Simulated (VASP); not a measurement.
# Geometry relaxation of InGaN2 (part 6 of 7)

InGaN2 (interface cell, 16 atoms in the cell); Kohn-Sham DFT of a periodic cell, LDA, VASP PAW LDA potentials, recommended, no spin polarisation (VASP 6.6.1); cutoff 220 eV, 3×2×1 k-mesh, Gaussian smearing of 0.05 eV. 

Geometry of the input (Å; fractional positions):
```
3.3705  0.0000  0.0000
0.0000  5.4602  0.0000
0.0000  0.0000  11.7178
Ga 0.0000  0.0000  0.1476
Ga 0.5000  0.0000  0.3689
Ga 0.5000  0.5000  0.0738
Ga 0.0000  0.5000  0.2951
N  0.0000  0.6220  0.1476
N  0.5000  0.6220  0.3689
N  0.5000  0.1220  0.0738
N  0.0000  0.1220  0.2951
N  0.0000  0.6220  0.6285
N  0.5000  0.6220  0.9071
N  0.5000  0.1220  0.5356
N  0.0000  0.1220  0.8142
In 0.0000  0.0000  0.6285
In 0.5000  0.0000  0.9071
In 0.5000  0.5000  0.5356
In 0.0000  0.5000  0.8142
```

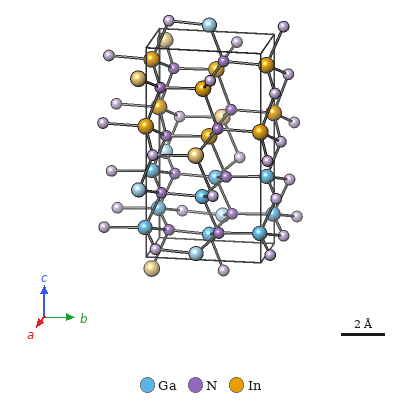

**Figure 1.** The geometry at step 11, counting from 0 (ball-and-stick view of the cell of the calculation, seen slightly off an axis; neighbours outside the cell are drawn fainter).

**Parts of OUTCAR, continued**
```
     56       3.8130      2.00000
     57       4.6100      2.00000
     58       4.6100      2.00000
     59       5.0944      2.00000
     60       5.0944      2.00000
     61       5.6037      2.00000
     62       5.6037      2.00000
     63       5.8623      2.00000
     64       5.8623      2.00000
     65       5.8782      2.00000
     66       5.8782      2.00000
     67       6.3331      2.00000
     68       6.3331      2.00000
     69       7.3380      2.00000
     70       7.3380      2.00000
     71       7.4752      2.00000
     72       7.4752      2.00000
     73      10.8590      0.00000
     74      10.8590      0.00000
     75      11.1130      0.00000
     76      11.1130      0.00000
     77      12.0560      0.00000
     78      12.0560      0.00000
     79      12.2274      0.00000
     80      12.2274      0.00000
     81      14.1673      0.00000
     82      14.1673      0.00000
     83      14.7383      0.00000
     84      14.7383      0.00000

 k-point     4 :       0.3333    0.5000    0.0000
  band No.  band energies     occupation
      1      -8.3458      2.00000
      2      -8.3458      2.00000
      3      -8.1770      2.00000
      4      -8.1770      2.00000
      5      -8.1640      2.00000
      6      -8.1640      2.00000
      7      -8.0391      2.00000
      8      -8.0391      2.00000
      9      -6.5451      2.00000
     10      -6.5450      2.00000
     11      -6.4958      2.00000
     12      -6.4958      2.00000
     13      -6.4159      2.00000
     14      -6.4159      2.00000
     15      -6.3623      2.00000
     16      -6.3623      2.00000
     17      -6.2573      2.00000
     18      -6.2573      2.00000
     19      -6.2274      2.00000
     20      -6.2274      2.00000
     21      -6.1937      2.00000
     22      -6.1936      2.00000
     23      -6.1564      2.00000
     24      -6.1564      2.00000
     25      -5.9448      2.00000
     26      -5.9448      2.00000
     27      -5.7866      2.00000
     28      -5.7866      2.00000
     29      -5.6978      2.00000
     30      -5.6978      2.00000
     31      -5.5974      2.00000
     32      -5.5974      2.00000
     33      -5.4995      2.00000
     34      -5.4995      2.00000
     35      -5.4449      2.00000
     36      -5.4449      2.00000
     37      -5.3108      2.00000
     38      -5.3108      2.00000
     39      -5.2773      2.00000
     40      -5.2773      2.00000
     41      -5.1520      2.00000
     42      -5.1520      2.00000
     43      -4.6290      2.00000
     44      -4.6290      2.00000
     45      -4.1228      2.00000
     46      -4.1228      2.00000
     47      -3.3223      2.00000
     48      -3.3223      2.00000
     49       0.9338      2.00000
     50       0.9338      2.00000
     51       1.1907      2.00000
     52       1.1907      2.00000
     53       1.9000      2.00000
     54       1.9000      2.00000
     55       2.8095      2.00000
     56       2.8095      2.00000
     57       3.3266      2.00000
     58       3.3266      2.00000
     59       4.7094      2.00000
     60       4.7094      2.00000
     61       4.9644      2.00000
     62       4.9644      2.00000
     63       5.5864      2.00000
     64       5.5864      2.00000
     65       5.7670      2.00000
     66       5.7670      2.00000
     67       5.9981      2.00000
     68       5.9981      2.00000
     69       6.2039      2.00000
     70       6.2039      2.00000
     71       6.3814      2.00000
     72       6.3814      2.00000
     73      11.5376      0.00000
     74      11.5376      0.00000
     75      11.7206      0.00000
     76      11.7206      0.00000
     77      12.4806      0.00000
     78      12.4806      0.00000
     79      13.3430      0.00000
     80      13.3430      0.00000
     81      14.1110      0.00000
     82      14.1110      0.00000
     83      15.3134      0.00000
     84      15.3134      0.00000
 [bands above 84 left out]

------------------------ aborting loop because EDIFF is reached ----------------------------------------

  FORCE on cell =-STRESS in cart. coord.  units (eV):
  Direction    XX          YY          ZZ          XY          YZ          ZX
  --------------------------------------------------------------------------------------
  -------------------------------------------------------------------------------------
  Total      -49.1639298    -61.9375627      0.0199266      0.0000000      0.0000000      0.0000000
  in kB     -421.1712067   -530.5987163      0.1707042      0.0000000      0.0000000      0.0000000
  external PRESSURE =    -317.1997396 kB  Pullay stress =       0.0000000 kB

 VOLUME and BASIS-vectors are now :
 -----------------------------------------------------------------------------
  energy-cutoff  :      220.00
  volume of cell :      187.02
      direct lattice vectors                 reciprocal lattice vectors
     3.370472948  0.000000000  0.000000000     0.296694267  0.000000000  0.000000000
     0.000000000  5.460166176  0.000000000     0.000000000  0.183144609  0.000000000
     0.000000000  0.000000000 10.162528889     0.000000000  0.000000000  0.098400704

 POSITION                                       TOTAL-FORCE (eV/Angst)
 -----------------------------------------------------------------------------------
      0.00000      0.03990      1.46731         0.000000      0.010984      0.000288
      1.68524      0.01861      3.74549         0.000000      0.004918     -0.012541
      1.68524      2.74869      0.75360         0.000000      0.004918      0.012541
      0.00000      2.76998      3.03178         0.000000      0.010984     -0.000288
      0.00000      3.55819      1.30162         0.000000     -0.001431      0.005777
      1.68524      3.54958      3.58893         0.000000      0.002515      0.000949
      1.68524      0.81950      0.91017         0.000000      0.002515     -0.000949
      0.00000      0.82811      3.19747         0.000000     -0.001431     -0.005777
      0.00000      3.31154      6.37097         0.000000     -0.009595      0.013222
      1.68524      3.32233      9.15961         0.000000      0.002178      0.011526
      1.68524      0.59224      5.50201         0.000000      0.002178     -0.011526
      0.00000      0.58146      8.29065         0.000000     -0.009595     -0.013222
      0.00000      5.34556      6.36949         0.000000     -0.006202     -0.002694
      1.68524      5.35952      9.18424         0.000000     -0.003367     -0.002188
      1.68524      2.62944      5.47738         0.000000     -0.003367      0.002188
      0.00000      2.61548      8.29213         0.000000     -0.006202      0.002694
 -----------------------------------------------------------------------------------
    total drift:                                0.000000     -0.003275     -0.000004

  FREE ENERGIE OF THE ION-ELECTRON SYSTEM (eV)
  ---------------------------------------------------
  free  energy   TOTEN  =      -107.8280912005 eV

  energy  without entropy=     -107.8279837741  energy(sigma->0) =     -107.82803749

 reached required accuracy - stopping structural energy minimisation
```

**CONTCAR**
```
InGaN2
   1.00000000000000
     3.3704729479000002    0.0000000000000000    0.0000000000000000
     0.0000000000000000    5.4601661756000004    0.0000000000000000
     0.0000000000000000    0.0000000000000000   10.1625288887610257
  Ga              N               In
     4     8     4
Direct
     0.0000000000000000    0.0073066854812408    0.1443841889055257
     0.5000000000000000    0.0034075591626026    0.3685588056945418
     0.5000000000000000    0.5034075591626026    0.0741549994054568
     0.0000000000000000    0.5073066854812411    0.2983296161944728
     0.0000000000000000    0.6516634929864632    0.1280806289173662
     0.5000000000000000    0.6500871929602025    0.3531527828785555
     0.5000000000000000    0.1500871929602023    0.0895610222214430
     0.0000000000000000    0.1516634929864629    0.3146331761826325
     0.0000000000000000    0.6064910346616935    0.6269077186647293
     0.5000000000000000    0.6084662660565325    0.9013118523338940
     0.5000000000000000    0.1084662660565325    0.5414019527661046
     0.0000000000000000    0.1064910346616937    0.8158060864352693
     0.0000000000000000    0.9790104771527067    0.6267624583310846
     0.5000000000000000    0.9815672915385576    0.9037354405225578
     0.5000000000000000    0.4815672915385573    0.5389783645774407
     0.0000000000000000    0.4790104771527068    0.8159513467689140

  0.00000000E+00  0.00000000E+00  0.00000000E+00
  0.00000000E+00  0.00000000E+00  0.00000000E+00
  0.00000000E+00  0.00000000E+00  0.00000000E+00
  0.00000000E+00  0.00000000E+00  0.00000000E+00
  0.00000000E+00  0.00000000E+00  0.00000000E+00
  0.00000000E+00  0.00000000E+00  0.00000000E+00
  0.00000000E+00  0.00000000E+00  0.00000000E+00
  0.00000000E+00  0.00000000E+00  0.00000000E+00
  0.00000000E+00  0.00000000E+00  0.00000000E+00
  0.00000000E+00  0.00000000E+00  0.00000000E+00
  0.00000000E+00  0.00000000E+00  0.00000000E+00
  0.00000000E+00  0.00000000E+00  0.00000000E+00
  0.00000000E+00  0.00000000E+00  0.00000000E+00
  0.00000000E+00  0.00000000E+00  0.00000000E+00
  0.00000000E+00  0.00000000E+00  0.00000000E+00
  0.00000000E+00  0.00000000E+00  0.00000000E+00
```

**Trajectory as extended XYZ (Å, eV, eV/Å), 13 of the 33 frames kept, from step=0 to step=32**
```
16
Lattice="3.3705 0.0000 0.0000 0.0000 5.4602 0.0000 0.0000 0.0000 11.7178" Properties=species:S:1:pos:R:3:forces:R:3 step=0 energy=-101.17690
Ga    0.0000    0.0000    1.7292    0.0000  -0.5641  -1.3232
Ga    1.6852    0.0000    4.3230    0.0000  -0.2840   0.9073
Ga    1.6852    2.7301    0.8646    0.0000  -0.2840  -0.9073
Ga    0.0000    2.7301    3.4584    0.0000  -0.5641   1.3232
N     0.0000    3.3962    1.7292    0.0000   0.7097  -1.5439
N     1.6852    3.3962    4.3230    0.0000   0.8818  -1.6299
N     1.6852    0.6661    0.8646    0.0000   0.8818   1.6299
N     0.0000    0.6661    3.4584    0.0000   0.7097   1.5439
N     0.0000    3.3962    7.3643    0.0000  -0.7893   1.2268
N     1.6852    3.3962   10.6294    0.0000  -1.0733   1.2186
N     1.6852    0.6661    6.2760    0.0000  -1.0733  -1.2186
N     0.0000    0.6661    9.5410    0.0000  -0.7893  -1.2268
In    0.0000    0.0000    7.3643    0.0000   0.7006   0.9665
In    1.6852    0.0000   10.6294    0.0000   0.4185  -0.8498
In    1.6852    2.7301    6.2760    0.0000   0.4185   0.8498
In    0.0000    2.7301    9.5410    0.0000   0.7006  -0.9665
16
Lattice="3.3705 0.0000 0.0000 0.0000 5.4602 0.0000 0.0000 0.0000 10.5487" Properties=species:S:1:pos:R:3:forces:R:3 step=3 energy=-105.91464
Ga    0.0000    5.4498    1.5481    0.0000  -1.7307  -3.6588
Ga    1.6852    5.4549    3.8976    0.0000  -0.5431   0.0379
Ga    1.6852    2.7249    0.7725    0.0000  -0.5431  -0.0379
Ga    0.0000    2.7197    3.1220    0.0000  -1.7307   3.6588
N     0.0000    3.4093    1.5467    0.0000   1.8379  -4.1600
N     1.6852    3.4125    3.8811    0.0000   1.9934  -4.1235
N     1.6852    0.6824    0.7889    0.0000   1.9934   4.1235
N     0.0000    0.6792    3.1234    0.0000   1.8379   4.1600
N     0.0000    3.3817    6.6376    0.0000   0.3171   0.2742
N     1.6852    3.3765    9.5768    0.0000  -0.0373   0.2481
N     1.6852    0.6464    5.6419    0.0000  -0.0373  -0.2481
N     0.0000    0.6516    8.5812    0.0000   0.3171  -0.2742
In    0.0000    0.0129    6.6359    0.0000  -0.3674  -0.0718
In    1.6852    0.0077    9.5634    0.0000  -1.4700  -3.6402
In    1.6852    2.7378    5.6554    0.0000  -1.4700   3.6402
In    0.0000    2.7430    8.5829    0.0000  -0.3674   0.0718
16
Lattice="3.3705 0.0000 0.0000 0.0000 5.4602 0.0000 0.0000 0.0000 10.2929" Properties=species:S:1:pos:R:3:forces:R:3 step=5 energy=-107.50416
Ga    0.0000    5.4070    1.4252    0.0000  -0.0594   0.3814
Ga    1.6852    5.4409    3.8085    0.0000  -0.5217  -1.2692
Ga    1.6852    2.7109    0.7483    0.0000  -0.5217   1.2692
Ga    0.0000    2.6770    3.1316    0.0000  -0.0594  -0.3814
N     0.0000    3.4553    1.4119    0.0000   0.0042  -0.6457
N     1.6852    3.4630    3.6901    0.0000   0.6416  -0.2568
N     1.6852    0.7329    0.8667    0.0000   0.6416   0.2568
N     0.0000    0.7252    3.1449    0.0000   0.0042   0.6457
N     0.0000    3.3846    6.4888    0.0000   0.8251  -0.3695
N     1.6852    3.3697    9.3561    0.0000   0.1823  -1.2479
N     1.6852    0.6396    5.4935    0.0000   0.1823   1.2479
N     0.0000    0.6545    8.3609    0.0000   0.8251   0.3695
In    0.0000    0.0083    6.4784    0.0000  -0.5950  -1.3609
In    1.6852    5.4365    9.2490    0.0000  -0.4771   0.1391
In    1.6852    2.7064    5.6007    0.0000  -0.4771  -0.1391
In    0.0000    2.7384    8.3713    0.0000  -0.5950   1.3609
16
Lattice="3.3705 0.0000 0.0000 0.0000 5.4602 0.0000 0.0000 0.0000 10.2995" Properties=species:S:1:pos:R:3:forces:R:3 step=8 energy=-107.70370
Ga    0.0000    5.4014    1.4262    0.0000   0.2338   0.4668
Ga    1.6852    5.4266    3.7795    0.0000   0.0757   0.0863
Ga    1.6852    2.6965    0.7802    0.0000   0.0757  -0.0863
Ga    0.0000    2.6714    3.1335    0.0000   0.2338  -0.4668
N     0.0000    3.4598    1.3861    0.0000  -0.1385  -0.1426
N     1.6852    3.4838    3.6757    0.0000   0.1366  -0.0866
N     1.6852    0.7537    0.8840    0.0000   0.1366   0.0866
N     0.0000    0.7298    3.1737    0.0000  -0.1385   0.1426
N     0.0000    3.4055    6.4848    0.0000   0.0866   0.1161
N     1.6852    3.3736    9.3317    0.0000  -0.1515   0.2334
N     1.6852    0.6435    5.5274    0.0000  -0.1515  -0.2334
N     0.0000    0.6754    8.3744    0.0000   0.0866  -0.1161
In    0.0000    5.4533    6.4485    0.0000  -0.1704  -0.1663
In    1.6852    5.4216    9.2497    0.0000  -0.0722   0.1565
In    1.6852    2.6915    5.6094    0.0000  -0.0722  -0.1565
In    0.0000    2.7232    8.4107    0.0000  -0.1704   0.1663
16
Lattice="3.3705 0.0000 0.0000 0.0000 5.4602 0.0000 0.0000 0.0000 10.1714" Properties=species:S:1:pos:R:3:forces:R:3 step=11 energy=-107.77324
Ga    0.0000    5.4105    1.4280    0.0000   0.0696   0.0843
Ga    1.6852    5.4269    3.7285    0.0000   0.0068  -0.0678
Ga    1.6852    2.6969    0.7746    0.0000   0.0068   0.0678
Ga    0.0000    2.6804    3.0751    0.0000   0.0696  -0.0843
N     0.0000    3.4601    1.3467    0.0000   0.1162  -0.1477
N     1.6852    3.4972    3.6142    0.0000   0.0033  -0.0528
N     1.6852    0.7671    0.8888    0.0000   0.0033   0.0528
N     0.0000    0.7300    3.1563    0.0000   0.1162   0.1477
N     0.0000    3.4094    6.4046    0.0000  -0.1389   0.0317
N     1.6852    3.3701    9.2203    0.0000  -0.0085  -0.0726
N     1.6852    0.6400    5.4542    0.0000  -0.0085   0.0726
N     0.0000    0.6793    8.2699    0.0000  -0.1389  -0.0317
In    0.0000    5.4403    6.3504    0.0000  -0.0399  -0.0374
In    1.6852    5.4110    9.1354    0.0000  -0.0086   0.0954
In    1.6852    2.6809    5.5391    0.0000  -0.0086  -0.0954
In    0.0000    2.7103    8.3241    0.0000  -0.0399   0.0374
16
Lattice="3.3705 0.0000 0.0000 0.0000 5.4602 0.0000 0.0000 0.0000 10.1811" Properties=species:S:1:pos:R:3:forces:R:3 step=13 energy=-107.78219
Ga    0.0000    5.4163    1.4374    0.0000   0.0899   0.0970
Ga    1.6852    5.4283    3.7294    0.0000   0.0394   0.0507
Ga    1.6852    2.6982    0.7780    0.0000   0.0394  -0.0507
Ga    0.0000    2.6862    3.0700    0.0000   0.0899  -0.0970
N     0.0000    3.4679    1.3331    0.0000   0.0847   0.0572
N     1.6852    3.5002    3.6090    0.0000  -0.0273   0.0294
N     1.6852    0.7702    0.8983    0.0000  -0.0273  -0.0294
N     0.0000    0.7378    3.1742    0.0000   0.0847  -0.0572
N     0.0000    3.4002    6.4121    0.0000  -0.0821   0.0283
N     1.6852    3.3694    9.2287    0.0000  -0.0705  -0.0282
N     1.6852    0.6393    5.4597    0.0000  -0.0705   0.0282
N     0.0000    0.6701    8.2763    0.0000  -0.0821  -0.0283
In    0.0000    5.4357    6.3517    0.0000  -0.0905   0.0422
In    1.6852    5.4076    9.1472    0.0000   0.0563   0.1500
In    1.6852    2.6776    5.5412    0.0000   0.0563  -0.1500
In    0.0000    2.7056    8.3368    0.0000  -0.0905  -0.0422
16
Lattice="3.3705 0.0000 0.0000 0.0000 5.4602 0.0000 0.0000 0.0000 10.1648" Properties=species:S:1:pos:R:3:forces:R:3 step=16 energy=-107.79076
Ga    0.0000    5.4285    1.4502    0.0000   0.0181  -0.0392
Ga    1.6852    5.4322    3.7232    0.0000   0.0493   0.1113
Ga    1.6852    2.7021    0.7769    0.0000   0.0493  -0.1113
Ga    0.0000    2.6985    3.0499    0.0000   0.0181   0.0392
N     0.0000    3.4821    1.3195    0.0000   0.0905   0.1020
N     1.6852    3.5013    3.5967    0.0000   0.0819  -0.0642
N     1.6852    0.7712    0.9034    0.0000   0.0819   0.0642
N     0.0000    0.7520    3.1806    0.0000   0.0905  -0.1020
N     0.0000    3.3847    6.4055    0.0000  -0.0078  -0.1280
N     1.6852    3.3638    9.2104    0.0000   0.0144  -0.0122
N     1.6852    0.6337    5.4545    0.0000   0.0144   0.0122
N     0.0000    0.6547    8.2594    0.0000  -0.0078   0.1280
In    0.0000    5.4247    6.3393    0.0000  -0.1560   0.0499
In    1.6852    5.4083    9.1470    0.0000  -0.0904  -0.0523
In    1.6852    2.6782    5.5179    0.0000  -0.0904   0.0523
In    0.0000    2.6946    8.3257    0.0000  -0.1560  -0.0499
16
Lattice="3.3705 0.0000 0.0000 0.0000 5.4602 0.0000 0.0000 0.0000 10.1884" Properties=species:S:1:pos:R:3:forces:R:3 step=19 energy=-107.80670
Ga    0.0000    5.4494    1.4692    0.0000   0.0330  -0.1065
Ga    1.6852    5.4455    3.7432    0.0000   0.0794  -0.0242
Ga    1.6852    2.7154    0.7673    0.0000   0.0794   0.0242
Ga    0.0000    2.7193    3.0413    0.0000   0.0330   0.1065
N     0.0000    3.5123    1.3193    0.0000  -0.0359  -0.0288
N     1.6852    3.5137    3.5922    0.0000   0.0864   0.0944
N     1.6852    0.7836    0.9183    0.0000   0.0864  -0.0944
N     0.0000    0.7822    3.1912    0.0000  -0.0359   0.0288
N     0.0000    3.3577    6.4123    0.0000  -0.0671  -0.0373
N     1.6852    3.3558    9.2206    0.0000  -0.0664  -0.1112
N     1.6852    0.6257    5.4783    0.0000  -0.0664   0.1112
N     0.0000    0.6276    8.2866    0.0000  -0.0671   0.0373
In    0.0000    5.3935    6.3607    0.0000   0.0331   0.0844
In    1.6852    5.3976    9.1858    0.0000  -0.0626   0.0170
In    1.6852    2.6675    5.5131    0.0000  -0.0626  -0.0170
In    0.0000    2.6635    8.3382    0.0000   0.0331  -0.0844
16
Lattice="3.3705 0.0000 0.0000 0.0000 5.4602 0.0000 0.0000 0.0000 10.1915" Properties=species:S:1:pos:R:3:forces:R:3 step=21 energy=-107.81525
Ga    0.0000    0.0076    1.4751    0.0000   0.0903  -0.0943
Ga    1.6852    0.0007    3.7496    0.0000   0.0937   0.0856
Ga    1.6852    2.7308    0.7623    0.0000   0.0937  -0.0856
Ga    0.0000    2.7377    3.0368    0.0000   0.0903   0.0943
N     0.0000    3.5355    1.3156    0.0000  -0.0881  -0.0714
N     1.6852    3.5306    3.5887    0.0000   0.0302   0.1113
N     1.6852    0.8006    0.9232    0.0000   0.0302  -0.1113
N     0.0000    0.8054    3.1963    0.0000  -0.0881   0.0714
N     0.0000    3.3286    6.4064    0.0000   0.1021  -0.1240
N     1.6852    3.3472    9.2034    0.0000  -0.1791   0.0728
N     1.6852    0.6171    5.5000    0.0000  -0.1791  -0.0728
N     0.0000    0.5986    8.2969    0.0000   0.1021   0.1240
In    0.0000    5.3726    6.3748    0.0000  -0.1069  -0.0054
In    1.6852    5.3824    9.2041    0.0000   0.0578   0.0025
In    1.6852    2.6523    5.4993    0.0000   0.0578  -0.0025
In    0.0000    2.6425    8.3286    0.0000  -0.1069   0.0054
```

(Continued in part 7 of 7.)

The LDA cell relaxation behind this (16 atoms in its input) needed 2.7 min (wall time) on 8 MPI ranks of AMD EPYC 7R13 (Zen 3). Launch command: `mpirun -np 8 vasp_std > vasp.out`. The host was shared with other jobs.

A closer look at the VASP input:

There is a fault in the input of the VASP run above. ENCUT = 220 eV lies below the default cutoff (ENMAX) of the N potential. An incomplete basis shows most in the stress, where it acts as a false pressure (Pulay stress), and so also in a relaxed cell. The usual choice for stresses is about 1.3 times the largest ENMAX.

So the calculation was run again with this line in the INCAR, and nothing else changed:

```
ENCUT = 520
```

|  | first run | second run |
| --- | --- | --- |
| relaxed volume per atom (Å³) | 11.69 | 13.24 |
| relaxed length of the third cell vector (Å) | 10.163 | 11.514 |
| gap on the k mesh (eV) | 0.21 | 0.44 |

With the change the relaxed volume per atom grows by 1.55 Å³ (13 %) and the gap rises by 0.23 eV. As far as this setting goes, the second run's values are the better ones. The other settings and the input cell are as before, and weren't tested. The table's cell vectors are those of the input file, which needn't be the axes named or drawn above. Both runs hold part of the cell fixed (LATTICE_CONSTRAINTS).

Both runs used VASP 6.6.1, the later one in a build with local bug fixes that don't change this comparison. The second took 16 min on one core of an Intel Xeon 6975P-C, on a shared host.
